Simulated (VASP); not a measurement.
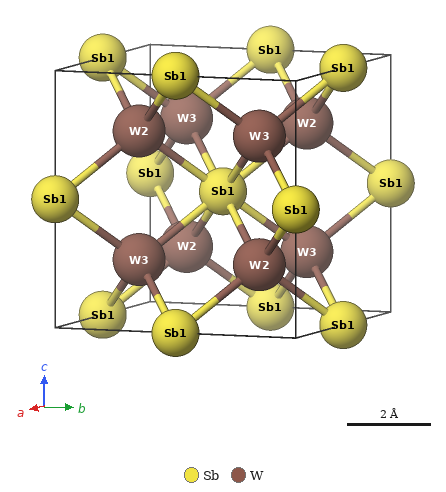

The structure as given in the input (ball-and-stick view of the cell 4 times as large as that of the calculation, set on its symmetry axes, seen slightly off an axis; atoms are numbered from 1 in the order of the input). Near neighbours in the crystal (not all of them lie inside the picture): Sb has 8 W at 2.71 Å; W has 4 Sb at 2.71 Å.

**Geometry relaxation, with input and output: SbW$_{2}$ (part 1 of 2)**

SbW$_{2}$ (3 atoms in the cell), computed with Kohn-Sham DFT of a periodic cell, PBEsol, VASP PAW PBE potentials, recommended, no spin polarisation (VASP 6.6.1).

The structure was built on a prototype by a generator; it need not be a known phase. It belongs to a series of runs on one base structure; here: xc = PBEsol.

OSZICAR
```
N       E                     dE             d eps       ncg     rms          rms(c)
DAV:   1     0.371135091789E+03    0.37114E+03   -0.20440E+04   832   0.186E+03
DAV:   2    -0.128264546175E+02   -0.38396E+03   -0.37759E+03   896   0.516E+02
DAV:   3    -0.283394537637E+02   -0.15513E+02   -0.14605E+02   996   0.966E+01
DAV:   4    -0.288584242932E+02   -0.51897E+00   -0.50560E+00  1120   0.165E+01
DAV:   5    -0.288700574167E+02   -0.11633E-01   -0.11609E-01  1008   0.182E+00    0.214E+01
RMM:   6    -0.277141285201E+02    0.11559E+01   -0.31926E+00   800   0.118E+01    0.832E+00
RMM:   7    -0.276909518985E+02    0.23177E-01   -0.21817E+00   851   0.780E+00    0.143E+00
RMM:   8    -0.276753192217E+02    0.15633E-01   -0.47197E-01   803   0.470E+00    0.207E+00
RMM:   9    -0.276648249244E+02    0.10494E-01   -0.89072E-02   889   0.187E+00    0.752E-02
RMM:  10    -0.276668041229E+02   -0.19792E-02   -0.22660E-02   934   0.776E-01    0.280E-01
RMM:  11    -0.276661794140E+02    0.62471E-03   -0.30533E-03   852   0.398E-01    0.174E-01
RMM:  12    -0.276659459841E+02    0.23343E-03   -0.24686E-03   834   0.307E-01    0.119E-02
RMM:  13    -0.276659841765E+02   -0.38192E-04   -0.41980E-04  1083   0.134E-01    0.610E-03
RMM:  14    -0.276659919957E+02   -0.78191E-05   -0.81437E-05   813   0.400E-02    0.150E-02
RMM:  15    -0.276659910063E+02    0.98939E-06   -0.16134E-05   775   0.206E-02    0.728E-03
RMM:  16    -0.276659912454E+02   -0.23912E-06   -0.48590E-06   591   0.930E-03
   1 F= -.27665991E+02 E0= -.27648119E+02  d E =-.276660E+02
       N       E                     dE             d eps       ncg     rms          rms(c)
DAV:   1    -0.304826058224E+02   -0.28166E+01   -0.72275E+01   804   0.957E+01    0.206E+01
RMM:   2    -0.278049527474E+02    0.26777E+01   -0.68563E+00   805   0.220E+01    0.454E+00
RMM:   3    -0.275181982346E+02    0.28675E+00   -0.32555E+00   830   0.129E+01    0.487E+00
RMM:   4    -0.275484446845E+02   -0.30246E-01   -0.41832E-01   824   0.488E+00    0.234E+00
RMM:   5    -0.275228838482E+02    0.25561E-01   -0.21439E-01   849   0.375E+00    0.377E-01
RMM:   6    -0.275272812411E+02   -0.43974E-02   -0.48519E-02   978   0.159E+00    0.222E-01
RMM:   7    -0.275273030218E+02   -0.21781E-04   -0.49915E-03   949   0.610E-01    0.161E-01
RMM:   8    -0.275273565790E+02   -0.53557E-04   -0.10808E-03  1075   0.239E-01    0.159E-01
RMM:   9    -0.275271719331E+02    0.18465E-03   -0.12289E-04   869   0.918E-02    0.157E-01
RMM:  10    -0.275352781876E+02   -0.81063E-02   -0.58903E-02  1464   0.165E+00    0.646E-01
RMM:  11    -0.275327968860E+02    0.24813E-02   -0.18974E-03  1042   0.293E-01    0.512E-01
RMM:  12    -0.275324216895E+02    0.37520E-03   -0.11007E-04   902   0.710E-02    0.471E-01
RMM:  13    -0.275324203159E+02    0.13735E-05   -0.13333E-05   789   0.238E-02    0.470E-01
RMM:  14    -0.275303702938E+02    0.20500E-02   -0.12055E-03  1324   0.221E-01    0.394E-01
RMM:  15    -0.275275763741E+02    0.27939E-02   -0.55870E-03  1466   0.495E-01    0.233E-01
RMM:  16    -0.275268967715E+02    0.67960E-03   -0.27152E-03  1460   0.338E-01    0.110E-01
RMM:  17    -0.275268732080E+02    0.23564E-04   -0.20298E-04  1153   0.779E-02    0.788E-02
RMM:  18    -0.275268691112E+02    0.40967E-05   -0.55063E-05   974   0.671E-02    0.111E-02
RMM:  19    -0.275268695778E+02   -0.46651E-06   -0.11010E-05   790   0.309E-02    0.685E-03
RMM:  20    -0.275268703224E+02   -0.74465E-06   -0.27597E-06   569   0.139E-02
   2 F= -.27526870E+02 E0= -.27511688E+02  d E =0.139121E+00
       N       E                     dE             d eps       ncg     rms          rms(c)
DAV:   1    -0.292230138861E+02   -0.16961E+01   -0.38645E+01   868   0.741E+01    0.120E+01
RMM:   2    -0.277896297722E+02    0.14334E+01   -0.39431E+00   806   0.161E+01    0.315E+00
RMM:   3    -0.276930672703E+02    0.96563E-01   -0.18603E+00   859   0.932E+00    0.259E+00
RMM:   4    -0.276945159255E+02   -0.14487E-02   -0.20787E-01   825   0.322E+00    0.664E-01
RMM:   5    -0.276949343559E+02   -0.41843E-03   -0.79837E-02   946   0.191E+00    0.361E-01
RMM:   6    -0.276954698882E+02   -0.53553E-03   -0.17988E-02   901   0.982E-01    0.195E-01
RMM:   7    -0.276955426197E+02   -0.72731E-04   -0.36849E-03   974   0.452E-01    0.157E-01
RMM:   8    -0.276954349797E+02    0.10764E-03   -0.10713E-03   863   0.269E-01    0.706E-02
RMM:   9    -0.276954363838E+02   -0.14042E-05   -0.40326E-04   876   0.111E-01    0.329E-02
RMM:  10    -0.276954468384E+02   -0.10455E-04   -0.95966E-05   934   0.595E-02    0.428E-02
RMM:  11    -0.276954470925E+02   -0.25402E-06   -0.14987E-05   812   0.217E-02    0.410E-02
RMM:  12    -0.276954433928E+02    0.36997E-05   -0.10656E-04   997   0.419E-02    0.317E-02
RMM:  13    -0.276954403707E+02    0.30221E-05   -0.75226E-06   645   0.167E-02    0.165E-02
RMM:  14    -0.276954403547E+02    0.16082E-07   -0.12258E-05   720   0.162E-02    0.701E-03
RMM:  15    -0.276954399958E+02    0.35888E-06   -0.86967E-07   465   0.625E-03
   3 F= -.27695440E+02 E0= -.27678467E+02  d E =-.294488E-01
```

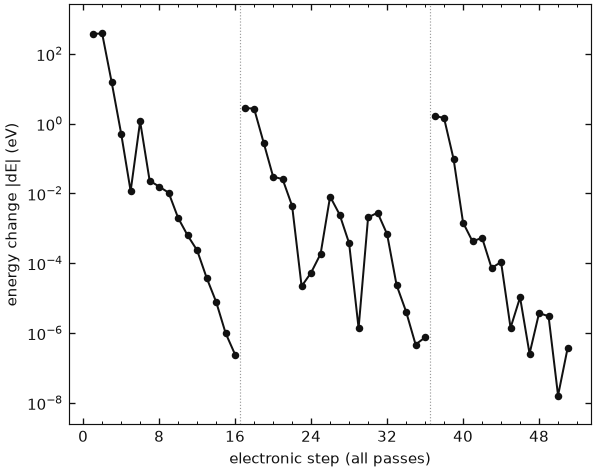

Convergence of the self-consistent field: energy change |dE| against the electronic step. Each stretch between dotted lines is the SCF of one geometry step of a relaxation. The 3 ionic steps take 15 to 20 electronic steps each. The density is held fixed in the first few steps, and dE rises again when its update begins.

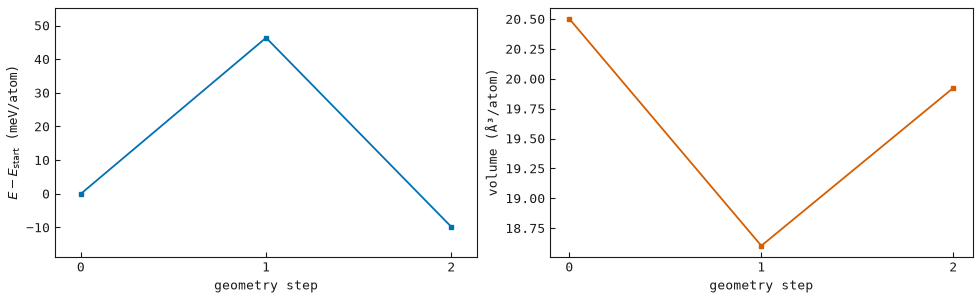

Progress of the relaxation, step by step (steps are counted from 0).

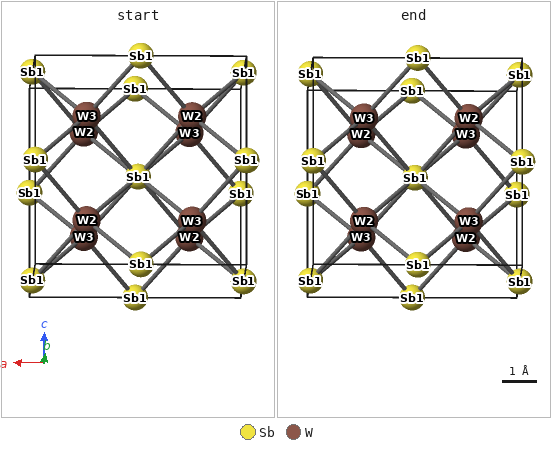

Before (left) and after (right) the relaxation, at one scale (ball-and-stick view of the cell 4 times as large as that of the calculation, set on its symmetry axes, seen at an oblique angle). The atoms keep their places relative to the cell (all moves are under 0.005 Å). The volume changes by −2.8 %, with a = b = c 6.266 → 6.207 Å (−0.9 %). Among the contacts that change: Sb1–W2 2.713 → 2.688 Å. The space group stays Fm-3m (No. 225). The energy falls by 9.8 meV per atom in 2 geometry steps. All forces vanish by symmetry, so only the cell relaxes. (Atoms are counted from 1 in the order of the input.)

Parts of OUTCAR
```
SYSTEM = SbW2
   PREC = Accurate
   ENCUT = 600
   EDIFF = 1E-6
   ISMEAR = -1
   LREAL = .False.
   LASPH = .True.
   NELM = 100
   ISIF = 3
   GGA = PS
   IBRION = 2
   NSW = 60
   EDIFFG = -0.02

 ion  position               nearest neighbor table
   1  0.500  0.500  0.500-   2 2.71   2 2.71   2 2.71   3 2.71   3 2.71   3 2.71   3 2.71   2 2.71

   2  0.250  0.250  0.250-   1 2.71   1 2.71   1 2.71   1 2.71   3 3.13   3 3.13   3 3.13   3 3.13
                             3 3.13   3 3.13
   3  0.750  0.750  0.750-   1 2.71   1 2.71   1 2.71   1 2.71   2 3.13   2 3.13   2 3.13   2 3.13
                             2 3.13   2 3.13

  LATTYP: Found a face centered cubic cell.
 ALAT       =     6.2660200000

  Lattice vectors:

 A1 = (   0.0000000000,   3.1330100000,   3.1330100000)
 A2 = (   3.1330100000,   0.0000000000,   3.1330100000)
 A3 = (   3.1330100000,   3.1330100000,   0.0000000000)

Analysis of symmetry for initial positions (statically):
=====================================================================
 Subroutine PRICEL returns:
 Original cell was already a primitive cell.

 Routine SETGRP: Setting up the symmetry group for a
 face centered cubic supercell.

 Subroutine GETGRP returns: Found 48 space group operations
 (whereof 48 operations were pure point group operations)
 out of a pool of 48 trial point group operations.

The static configuration has the point symmetry O_h .

Analysis of symmetry for dynamics (positions and initial velocities):
=====================================================================
 Subroutine PRICEL returns:
 Original cell was already a primitive cell.

 Routine SETGRP: Setting up the symmetry group for a
 face centered cubic supercell.

 Subroutine GETGRP returns: Found 48 space group operations
 (whereof 48 operations were pure point group operations)
 out of a pool of 48 trial point group operations.

The dynamic configuration has the point symmetry O_h .

 Subroutine INISYM returns: Found 48 space group operations
 (whereof 48 operations are pure point group operations),
 and found     1 'primitive' translations

----------------------------------------------------------------------------------------

                                     Primitive cell

  volume of cell :      61.5057

  direct lattice vectors                    reciprocal lattice vectors
     0.000000000  3.133010000  3.133010000    -0.159590937  0.159590937  0.159590937
     3.133010000  0.000000000  3.133010000     0.159590937 -0.159590937  0.159590937
     3.133010000  3.133010000  0.000000000     0.159590937  0.159590937 -0.159590937

  length of vectors
     4.430745233  4.430745233  4.430745233     0.276419610  0.276419610  0.276419610

  position of ions in fractional coordinates (direct lattice)
     0.500000000  0.500000000  0.500000000
     0.250000000  0.250000000  0.250000000
     0.750000000  0.750000000  0.750000000

  ion indices of the primitive-cell ions
   primitive index   ion index
                 1           1
                 2           2
                 3           3

----------------------------------------------------------------------------------------

 KPOINTS: regular mesh

Automatic generation of k-mesh.
 Grid dimensions read from file:
 generate k-points for:    7    7    7

 Generating k-lattice:

  Cartesian coordinates                     Fractional coordinates (reciprocal lattice)
    -0.022798705  0.022798705  0.022798705     0.142857143  0.000000000  0.000000000
     0.022798705 -0.022798705  0.022798705     0.000000000  0.142857143  0.000000000
     0.022798705  0.022798705 -0.022798705     0.000000000  0.000000000  0.142857143

  Length of vectors
     0.039488516  0.039488516  0.039488516

  Shift w.r.t. Gamma in fractional coordinates (k-lattice)
     0.000000000  0.000000000  0.000000000

 Subroutine IBZKPT returns following result:
 ===========================================

 Found     20 irreducible k-points:

 Following reciprocal coordinates:
            Coordinates               Weight
  0.000000  0.000000  0.000000      1.000000
  0.142857  0.000000  0.000000      8.000000
  0.285714  0.000000  0.000000      8.000000
  0.428571  0.000000  0.000000      8.000000
  0.142857  0.142857  0.000000      6.000000
  0.285714  0.142857  0.000000     24.000000
  0.428571  0.142857  0.000000     24.000000
 -0.428571  0.142857  0.000000     24.000000
 -0.285714  0.142857  0.000000     24.000000
 -0.142857  0.142857  0.000000     12.000000
  0.285714  0.285714  0.000000      6.000000
  0.428571  0.285714  0.000000     24.000000
 -0.428571  0.285714  0.000000     24.000000
 -0.285714  0.285714  0.000000     12.000000
  0.428571  0.428571  0.000000      6.000000
 -0.428571  0.428571  0.000000     12.000000
  0.428571  0.285714  0.142857     24.000000
 -0.428571  0.285714  0.142857     48.000000
 -0.428571  0.428571  0.142857     24.000000
 -0.285714  0.428571  0.142857     24.000000
   k-points           NKPTS =     20   k-points in BZ     NKDIM =     20   number of bands    NBANDS=     20
   number of dos      NEDOS =    301   number of ions     NIONS =      3
   total plane-waves  NPLWV =  46656
   dimension x,y,z NGX =    36 NGY =   36 NGZ =   36
   dimension x,y,z NGXF=    72 NGYF=   72 NGZF=   72
   ions per type =               1   2
   NGX,Y,Z   is equivalent  to a cutoff of  13.51, 13.51, 13.51 a.u.
   NGXF,Y,Z  is equivalent  to a cutoff of  27.02, 27.02, 27.02 a.u.
 SYSTEM =  SbW2
   PREC   = accura    normal or accurate (medium, high low for compatibility)
   ISTART =      0    job   : 0-new  1-cont  2-samecut
   ICHARG =      2    charge: 1-file 2-atom 10-const
   ISPIN  =      1    spin polarized calculation?
   LNONCOLLINEAR =      F non collinear calculations
   LSORBIT =      F    spin-orbit coupling
   LASPH  =      T    aspherical Exc in radial PAW
   ENCUT  =  600.0 eV  44.10 Ry    6.64 a.u.   8.85  8.85  8.85*2*pi/ulx,y,z
   NELM   =    100;   NELMIN=  2; NELMDL= -5     # of ELM steps
   EDIFF  = 0.1E-05   stopping-criterion for ELM
   LREAL  =      F    real-space projection
   EDIFFG = -.2E-01   stopping-criterion for IOM
   NSW    =     60    number of steps for IOM
   IBRION =      2    ionic relax: 0-MD 1-quasi-New 2-CG
   NFREE  =      1    steps in history (QN), initial steepest desc. (CG)
   ISIF   =      3    stress and relaxation
   ISYM   =      2    0-nonsym 1-usesym 2-fastsym
   POTIM  = 0.5000    time-step for ionic-motion
   TEBEG  =    0.0;   TEEND  =   0.0 temperature during run
   PSTRESS=    0.0 pullay stress
   NELECT =      33.0000    total number of electrons
   NUPDOWN=      -1.0000    fix difference up-down
   EMIN   =  10.00;   EMAX   =-10.00  energy-range for DOS
   EFERMI =   0.00;   METHOD = LEGACY
   ISMEAR =    -1;   SIGMA  =   0.05  broadening in eV -4-tet -1-fermi 0-gaus
   EFERMI_NEDOS =   21; number of points for ismear=-14 and -15
   IALGO  =     68    algorithm
   IMIX   =      4    mixing-type and parameters
     AMIX     =   0.40;   BMIX     =  1.00
     AMIX_MAG =   1.60;   BMIX_MAG =  1.00
  volume/ion in A,a.u.               =      20.50       138.35
  Fermi-wavevector in a.u.,A,eV,Ry     =   1.330274  2.513853 24.077255  1.769628
  Thomas-Fermi vector in A             =   2.459373
   LORBIT       =      0    0 simple, 1 ext, 2 COOP (PROOUT), +10 PAW based schemes
   GGA     = PS    functional components
   LHFCALC =     F    Hartree Fock is set to
   AEXX    =    0.0000 exact exchange contribution
   IVDW    =     0    specifies the selected vdW correction
   LEPSILON=     F    determine dielectric tensor
   LRPA    =     F    only Hartree local field effects (RPA)
 conjugate gradient relaxation of ions
 non-spin polarized calculation
 RMM-DIIS sequential band-by-band and
  energy-cutoff  :      600.00
  volume of cell :       61.51
 maximum number of plane-waves:      2085
   NGX = 17   NGY = 17   NGZ = 17

--------------------------------------- Ionic step        1  -------------------------------------------

 number of electron      33.0000001 magnetization

 Free energy of the ion-electron system (eV)
  ---------------------------------------------------
  ext. energy  EPLUGINS =         0.00000000
  ---------------------------------------------------
  free energy    TOTEN  =       -27.66599125 eV

  energy without entropy =      -27.63024645  energy(sigma->0) =      -27.64811885

------------------------ aborting loop because EDIFF is reached ----------------------------------------

  FORCE on cell =-STRESS in cart. coord.  units (eV):
  Direction    XX          YY          ZZ          XY          YZ          ZX
  --------------------------------------------------------------------------------------
  -------------------------------------------------------------------------------------
  Total       -1.9822450     -1.9822450     -1.9822450     -0.0000000      0.0000000     -0.0000000
  in kB      -51.6359975    -51.6359975    -51.6359975     -0.0000000      0.0000000     -0.0000000
  external PRESSURE =     -51.6359975 kB  Pullay stress =       0.0000000 kB

 VOLUME and BASIS-vectors are now :
 -----------------------------------------------------------------------------
  energy-cutoff  :      600.00
  volume of cell :       61.51
      direct lattice vectors                 reciprocal lattice vectors
     0.000000000  3.133010000  3.133010000    -0.159590937  0.159590937  0.159590937
     3.133010000  0.000000000  3.133010000     0.159590937 -0.159590937  0.159590937
     3.133010000  3.133010000  0.000000000     0.159590937  0.159590937 -0.159590937

 POSITION                                       TOTAL-FORCE (eV/Angst)
```

Time and hardware: the PBEsol cell relaxation behind this (3 atoms in its input) took 53 s (wall time) on one MPI rank of Intel Xeon 6975P-C (Granite Rapids). The command was `mpirun -np 1 vasp_std > vasp.out`. The host was shared with other jobs, which can slow a run.

Follow-up:

The output of the VASP run above holds a warning:

```
Your highest band is occupied at some k-points! Unless you are
performing a calculation for an insulator or semiconductor, without
unoccupied bands, you have included TOO FEW BANDS!! Please increase
the parameter NBANDS in file INCAR to ensure that the highest band
is unoccupied at all k-points. It is always recommended to include
a few unoccupied bands to accelerate the convergence of
molecular-dynamics runs (even for insulators or semiconductors),
since the presence of unoccupied bands improves wavefunction
prediction and helps to suppress 'band-crossings'.
```

With 20 bands the highest one wasn't always empty. A run without an empty band can't tell whether further states should be occupied, and if they should, its results are off.

So the calculation was run again with this line in the INCAR, all else as before:

```
NBANDS = 28
```

The warning no longer appears.

|  | first run | second run |
| --- | --- | --- |
| energy per atom, σ → 0 (eV) | -9.2262 | -9.2262 |

Here the values hardly move, which could only be known by checking.

Both runs used VASP 6.6.1, the later one in a build with local bug fixes. The second took 73 s on one core of an Intel Xeon Platinum 8259CL, on a shared host.
